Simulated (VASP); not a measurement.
Geometry relaxation of TiC (part 3 of 3)

TiC (Fm-3m, 2 atoms in the cell); Kohn-Sham DFT of a periodic cell, PBE, VASP PAW PBE potentials, recommended, no spin polarisation (VASP 6.6.1); cutoff 200 eV, 16×16×16 k-mesh, Gaussian smearing of 0.1 eV. The structure derives from an entry of the Crystallography Open Database.

Geometry of the input (Å; fractional positions):
```
-0.0000  2.0760  2.0760
2.0760  -0.0000  2.0760
2.0760  2.0760  -0.0000
Ti 0.0000  0.0000  0.0000
C  0.5000  0.5000  0.5000
```

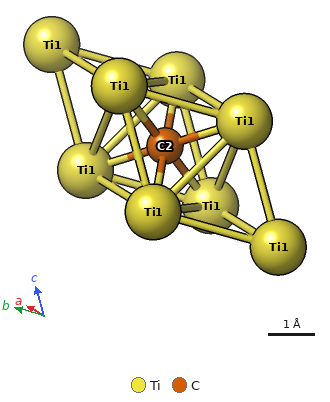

**Figure 1.** The geometry at step 5, counting from 0 (ball-and-stick view of the cell of the calculation, seen at an oblique angle; atoms are numbered from 1 in the order of the input).

## Parts of OUTCAR, continued
```
  FORCE on cell =-STRESS in cart. coord.  units (eV):
  Direction    XX          YY          ZZ          XY          YZ          ZX
  --------------------------------------------------------------------------------------
  -------------------------------------------------------------------------------------
  Total        8.8096956      8.8096956      8.8096956     -0.0000000     -0.0000000      0.0000000
  in kB      931.8808827    931.8808827    931.8808827     -0.0000000     -0.0000000      0.0000000
  external PRESSURE =     931.8808827 kB  Pullay stress =       0.0000000 kB

 VOLUME and BASIS-vectors are now :
 -----------------------------------------------------------------------------
  energy-cutoff  :      200.00
  volume of cell :       15.15
      direct lattice vectors                 reciprocal lattice vectors
    -0.000000000  1.963783903  1.963783903    -0.254610499  0.254610499  0.254610499
     1.963783903  0.000000000  1.963783903     0.254610499 -0.254610499  0.254610499
     1.963783903  1.963783903  0.000000000     0.254610499  0.254610499 -0.254610499

 POSITION                                       TOTAL-FORCE (eV/Angst)
 -----------------------------------------------------------------------------------
      3.92757      1.96378      1.96378        -0.000000      0.000000     -0.000000
      1.96378      1.96378      1.96378         0.000000     -0.000000      0.000000
 -----------------------------------------------------------------------------------
    total drift:                                0.000000      0.000000      0.000000

  FREE ENERGIE OF THE ION-ELECTRON SYSTEM (eV)
  ---------------------------------------------------
  free  energy   TOTEN  =       -18.1438954767 eV

  energy  without entropy=      -18.1424229442  energy(sigma->0) =      -18.14315921

--------------------------------------- Ionic step        3  -------------------------------------------

 number of electron      16.0000054 magnetization

------------------------ aborting loop because EDIFF is reached ----------------------------------------

  FORCE on cell =-STRESS in cart. coord.  units (eV):
  Direction    XX          YY          ZZ          XY          YZ          ZX
  --------------------------------------------------------------------------------------
  -------------------------------------------------------------------------------------
  Total       -0.1289908     -0.1289908     -0.1289908     -0.0000000      0.0000000      0.0000000
  in kB      -11.9302626    -11.9302626    -11.9302626     -0.0000000      0.0000000      0.0000000
  external PRESSURE =     -11.9302626 kB  Pullay stress =       0.0000000 kB

 VOLUME and BASIS-vectors are now :
 -----------------------------------------------------------------------------
  energy-cutoff  :      200.00
  volume of cell :       17.32
      direct lattice vectors                 reciprocal lattice vectors
    -0.000000000  2.053666013  2.053666013    -0.243467047  0.243467047  0.243467047
     2.053666013  0.000000000  2.053666013     0.243467047 -0.243467047  0.243467047
     2.053666013  2.053666013  0.000000000     0.243467047  0.243467047 -0.243467047

 POSITION                                       TOTAL-FORCE (eV/Angst)
 -----------------------------------------------------------------------------------
     -0.00000      0.00000      0.00000         0.000000     -0.000000     -0.000000
      2.05367      2.05367      2.05367        -0.000000      0.000000      0.000000
 -----------------------------------------------------------------------------------
    total drift:                               -0.000000      0.000000      0.000000

  FREE ENERGIE OF THE ION-ELECTRON SYSTEM (eV)
  ---------------------------------------------------
  free  energy   TOTEN  =       -18.7218103378 eV

  energy  without entropy=      -18.7202991454  energy(sigma->0) =      -18.72105474

[... ionic steps 4 to 7 ...]

--------------------------------------- Ionic step        8  -------------------------------------------

 number of electron      16.0000054 magnetization

------------------------ aborting loop because EDIFF is reached ----------------------------------------

  FORCE on cell =-STRESS in cart. coord.  units (eV):
  Direction    XX          YY          ZZ          XY          YZ          ZX
  --------------------------------------------------------------------------------------
  -------------------------------------------------------------------------------------
  Total        0.0116480      0.0116480      0.0116480      0.0000000      0.0000000      0.0000000
  in kB        1.0796638      1.0796638      1.0796638      0.0000000      0.0000000      0.0000000
  external PRESSURE =       1.0796638 kB  Pullay stress =       0.0000000 kB

 VOLUME and BASIS-vectors are now :
 -----------------------------------------------------------------------------
  energy-cutoff  :      200.00
  volume of cell :       17.29
      direct lattice vectors                 reciprocal lattice vectors
    -0.000000000  2.052173627  2.052173627    -0.243644102  0.243644102  0.243644102
     2.052173627  0.000000000  2.052173627     0.243644102 -0.243644102  0.243644102
     2.052173627  2.052173627  0.000000000     0.243644102  0.243644102 -0.243644102

 POSITION                                       TOTAL-FORCE (eV/Angst)
 -----------------------------------------------------------------------------------
      0.00000      0.00000      0.00000        -0.000000     -0.000000      0.000000
      2.05217      2.05217      2.05217         0.000000      0.000000     -0.000000
 -----------------------------------------------------------------------------------
    total drift:                               -0.000000      0.000000      0.000000

  FREE ENERGIE OF THE ION-ELECTRON SYSTEM (eV)
  ---------------------------------------------------
  free  energy   TOTEN  =       -18.7219391092 eV

  energy  without entropy=      -18.7204339136  energy(sigma->0) =      -18.72118651

--------------------------------------- Ionic step        9  -------------------------------------------

 number of electron      16.0000054 magnetization

------------------------ aborting loop because EDIFF is reached ----------------------------------------

  FORCE on cell =-STRESS in cart. coord.  units (eV):
  Direction    XX          YY          ZZ          XY          YZ          ZX
  --------------------------------------------------------------------------------------
  -------------------------------------------------------------------------------------
  Total        0.0072673      0.0072673      0.0072673      0.0000000      0.0000000     -0.0000000
  in kB        0.6735551      0.6735551      0.6735551      0.0000000      0.0000000     -0.0000000
  external PRESSURE =       0.6735551 kB  Pullay stress =       0.0000000 kB

 VOLUME and BASIS-vectors are now :
 -----------------------------------------------------------------------------
  energy-cutoff  :      200.00
  volume of cell :       17.29
      direct lattice vectors                 reciprocal lattice vectors
    -0.000000000  2.052236483  2.052236483    -0.243636639  0.243636639  0.243636639
     2.052236483  0.000000000  2.052236483     0.243636639 -0.243636639  0.243636639
     2.052236483  2.052236483  0.000000000     0.243636639  0.243636639 -0.243636639

 POSITION                                       TOTAL-FORCE (eV/Angst)
 -----------------------------------------------------------------------------------
      0.00000      0.00000      0.00000         0.000000      0.000000     -0.000000
      2.05224      2.05224      2.05224        -0.000000     -0.000000      0.000000
 -----------------------------------------------------------------------------------
    total drift:                               -0.000000      0.000000      0.000000

  FREE ENERGIE OF THE ION-ELECTRON SYSTEM (eV)
  ---------------------------------------------------
  free  energy   TOTEN  =       -18.7219402291 eV

  energy  without entropy=      -18.7204347771  energy(sigma->0) =      -18.72118750

--------------------------------------- Ionic step       10  -------------------------------------------

 number of electron      16.0000054 magnetization

 Free energy of the ion-electron system (eV)
  ---------------------------------------------------
  ext. energy  EPLUGINS =         0.00000000
  ---------------------------------------------------
  free energy    TOTEN  =       -18.72194049 eV

  energy without entropy =      -18.72043485  energy(sigma->0) =      -18.72118767

 E-fermi :  11.6041     XC(G=0): -13.5658

 val. band max:       11.5709925929   @ k =   0.3750   0.3125   0.0000
 cond. band min:      11.6444629125   @ k =   0.4375   0.4375   0.0000
 fundamental gap:      0.0734703195
 Fermi energy:        11.6041242906

 k-point     1 :       0.0000    0.0000    0.0000
  band No.  band energies     occupation
      1     -44.6661      2.00000
      2     -20.5936      2.00000
      3     -20.5936      2.00000
      4     -20.5936      2.00000
      5      -1.6018      2.00000
      6      12.3187      0.00000
      7      12.3187      0.00000
      8      12.3187      0.00000
      9      13.6503      0.00000
     10      13.6503      0.00000
     11      13.6503      0.00000
     12      13.6533      0.00000

 k-point     2 :       0.0625    0.0000    0.0000
  band No.  band energies     occupation
      1     -44.6583      2.00000
      2     -20.6274      2.00000
      3     -20.5961      2.00000
      4     -20.5961      2.00000
      5      -1.4896      2.00000
      6      11.8192      0.00235
      7      12.1143      0.00000
      8      12.1143      0.00000
      9      12.7955      0.00000
     10      12.7955      0.00000
     11      13.9454      0.00000
     12      14.8907      0.00000

 k-point     3 :       0.1250    0.0000    0.0000
  band No.  band energies     occupation
      1     -44.6481      2.00000
      2     -20.7311      2.00000
      3     -20.6037      2.00000
      4     -20.6037      2.00000
      5      -1.2282      2.00000
      6      10.8289      2.00000
      7      11.2143      2.00000
      8      11.2144      2.00000
      9      12.8533      0.00000
     10      12.8533      0.00000
     11      14.1635      0.00000
     12      16.2195      0.00000

 k-point     4 :       0.1875    0.0000    0.0000
  band No.  band energies     occupation
      1     -44.6394      2.00000
      2     -20.8807      2.00000
      3     -20.6194      2.00000
      4     -20.6194      2.00000
      5      -0.8367      2.00000
      6       9.6173      2.00000
      7      10.2491      2.00000
      8      10.2491      2.00000
      9      13.1371      0.00000
     10      13.1371      0.00000
     11      14.4880      0.00000
     12      17.5303      0.00000

 k-point     5 :       0.2500    0.0000    0.0000
  band No.  band energies     occupation
      1     -44.5944      2.00000
      2     -21.0494      2.00000
      3     -20.6324      2.00000
      4     -20.6324      2.00000
      5      -0.1768      2.00000
      6       8.4292      2.00000
      7       9.4741      2.00000
      8       9.4741      2.00000
      9      13.6464      0.00000
     10      13.6464      0.00000
     11      14.8616      0.00000
     12      18.9984      0.00000

 [... the levels of 18 k-points are left out ...]

 k-point    24 :      -0.0625    0.0625    0.0000
  band No.  band energies     occupation
      1     -44.6589      2.00000
      2     -20.6805      2.00000
      3     -20.6162      2.00000
      4     -20.5944      2.00000
      5      -1.3793      2.00000
      6      11.2965      1.99999
      7      11.4788      1.92370
      8      11.5000      1.85931
      9      12.4556      0.00000
     10      13.1290      0.00000
     11      14.3067      0.00000
     12      15.0139      0.00000

 [... further k-points ...]

------------------------ aborting loop because EDIFF is reached ----------------------------------------

  FORCE on cell =-STRESS in cart. coord.  units (eV):
  Direction    XX          YY          ZZ          XY          YZ          ZX
  --------------------------------------------------------------------------------------
  -------------------------------------------------------------------------------------
  Total        0.0027135      0.0027135      0.0027135      0.0000000      0.0000000     -0.0000000
  in kB        0.2514770      0.2514770      0.2514770      0.0000000      0.0000000     -0.0000000
  external PRESSURE =       0.2514770 kB  Pullay stress =       0.0000000 kB

 VOLUME and BASIS-vectors are now :
 -----------------------------------------------------------------------------
  energy-cutoff  :      200.00
  volume of cell :       17.29
      direct lattice vectors                 reciprocal lattice vectors
    -0.000000000  2.052283960  2.052283960    -0.243631003  0.243631003  0.243631003
     2.052283960  0.000000000  2.052283960     0.243631003 -0.243631003  0.243631003
     2.052283960  2.052283960  0.000000000     0.243631003  0.243631003 -0.243631003

 POSITION                                       TOTAL-FORCE (eV/Angst)
 -----------------------------------------------------------------------------------
      0.00000      0.00000      0.00000         0.000000     -0.000000     -0.000000
      2.05228      2.05228      2.05228        -0.000000      0.000000      0.000000
 -----------------------------------------------------------------------------------
    total drift:                               -0.000000      0.000000      0.000000

  FREE ENERGIE OF THE ION-ELECTRON SYSTEM (eV)
  ---------------------------------------------------
  free  energy   TOTEN  =       -18.7219404930 eV

  energy  without entropy=      -18.7204348491  energy(sigma->0) =      -18.72118767

 reached required accuracy - stopping structural energy minimisation
```

## CONTCAR
```
TiC
   1.00000000000000
    -0.0000000000000000    2.0522839599968008    2.0522839599968008
     2.0522839599968008    0.0000000000000000    2.0522839599968008
     2.0522839599968008    2.0522839599968008    0.0000000000000000
  Ti              C
     1     1
Direct
     0.0000000000000000    0.0000000000000000    0.0000000000000000
     0.5000000000000000    0.5000000000000000    0.5000000000000000

  0.00000000E+00  0.00000000E+00  0.00000000E+00
  0.00000000E+00  0.00000000E+00  0.00000000E+00
```

## Trajectory as extended XYZ (Å, eV, eV/Å), 10 frames, from step=0 to step=9
```
2
Lattice="0.0000 2.0760 2.0760 2.0760 0.0000 2.0760 2.0760 2.0760 0.0000" Properties=species:S:1:pos:R:3:forces:R:3 step=0 energy=-18.68322
Ti    0.0000    0.0000    0.0000    0.0000   0.0000   0.0000
C     2.0760    2.0760    2.0760    0.0000   0.0000   0.0000
2
Lattice="-0.0000 1.9638 1.9638 1.9638 0.0000 1.9638 1.9638 1.9638 0.0000" Properties=species:S:1:pos:R:3:forces:R:3 step=1 energy=-18.14390
Ti    3.9276    1.9638    1.9638    0.0000   0.0000   0.0000
C     1.9638    1.9638    1.9638    0.0000   0.0000   0.0000
2
Lattice="-0.0000 2.0537 2.0537 2.0537 0.0000 2.0537 2.0537 2.0537 0.0000" Properties=species:S:1:pos:R:3:forces:R:3 step=2 energy=-18.72181
Ti    0.0000    0.0000    0.0000    0.0000   0.0000   0.0000
C     2.0537    2.0537    2.0537    0.0000   0.0000   0.0000
2
Lattice="-0.0000 2.0524 2.0524 2.0524 0.0000 2.0524 2.0524 2.0524 0.0000" Properties=species:S:1:pos:R:3:forces:R:3 step=3 energy=-18.72194
Ti    4.1047    2.0524    2.0524    0.0000   0.0000   0.0000
C     2.0524    2.0524    2.0524    0.0000   0.0000   0.0000
2
Lattice="-0.0000 2.0519 2.0519 2.0519 0.0000 2.0519 2.0519 2.0519 0.0000" Properties=species:S:1:pos:R:3:forces:R:3 step=4 energy=-18.72192
Ti    0.0000    0.0000    0.0000    0.0000   0.0000   0.0000
C     2.0519    2.0519    2.0519    0.0000   0.0000   0.0000
2
Lattice="0.0000 2.0532 2.0532 2.0532 0.0000 2.0532 2.0532 2.0532 0.0000" Properties=species:S:1:pos:R:3:forces:R:3 step=5 energy=-18.72189
Ti    2.0532    4.1064    2.0532    0.0000   0.0000   0.0000
C     2.0532    2.0532    2.0532    0.0000   0.0000   0.0000
2
Lattice="0.0000 2.0523 2.0523 2.0523 0.0000 2.0523 2.0523 2.0523 0.0000" Properties=species:S:1:pos:R:3:forces:R:3 step=6 energy=-18.72193
Ti    0.0000    0.0000    0.0000    0.0000   0.0000   0.0000
C     2.0523    2.0523    2.0523    0.0000   0.0000   0.0000
2
Lattice="-0.0000 2.0522 2.0522 2.0522 0.0000 2.0522 2.0522 2.0522 0.0000" Properties=species:S:1:pos:R:3:forces:R:3 step=7 energy=-18.72194
Ti    0.0000    0.0000    0.0000    0.0000   0.0000   0.0000
C     2.0522    2.0522    2.0522    0.0000   0.0000   0.0000
2
Lattice="-0.0000 2.0522 2.0522 2.0522 0.0000 2.0522 2.0522 2.0522 0.0000" Properties=species:S:1:pos:R:3:forces:R:3 step=8 energy=-18.72194
Ti    0.0000    0.0000    0.0000    0.0000   0.0000   0.0000
C     2.0522    2.0522    2.0522    0.0000   0.0000   0.0000
2
Lattice="-0.0000 2.0523 2.0523 2.0523 0.0000 2.0523 2.0523 2.0523 0.0000" Properties=species:S:1:pos:R:3:forces:R:3 step=9 energy=-18.72194
Ti    0.0000    0.0000    0.0000    0.0000   0.0000   0.0000
C     2.0523    2.0523    2.0523    0.0000   0.0000   0.0000
```

Run time: the PBE cell relaxation behind this (2 atoms in its input) needed 70 s on one MPI rank of Intel Xeon Platinum 8488C (Sapphire Rapids). The command was `mpirun -np 1 vasp_std > vasp.out`. The host was shared, so the time is rough.

Refining the calculation:

There is a fault in the input of the VASP run above. ENCUT = 200 eV lies below the default cutoff (ENMAX) of the C potential. An incomplete basis shows most in the stress, where it acts as a false pressure (Pulay stress), and so also in a relaxed cell. The usual choice for stresses is about 1.3 times the largest ENMAX.

The run was repeated with this line in the INCAR, all else as before:

```
ENCUT = 520
```

|  | first run | second run |
| --- | --- | --- |
| relaxed volume per atom (Å³) | 8.64 | 10.17 |
| relaxed length of the first cell vector (Å) | 2.902 | 3.064 |

With the change the relaxed volume per atom grows by 1.53 Å³ (18 %). As far as this setting goes, the second run's values are the better ones. But the second run ends far from its input cell, whose plane waves it kept, so it should be relaxed again from there. The other settings and the input cell are as before, and weren't tested.

Both runs used VASP 6.6.1, the later one in a build with local bug fixes that don't change this comparison. The second took 219 s on one core of an Intel Xeon 6975P-C, on a shared host.
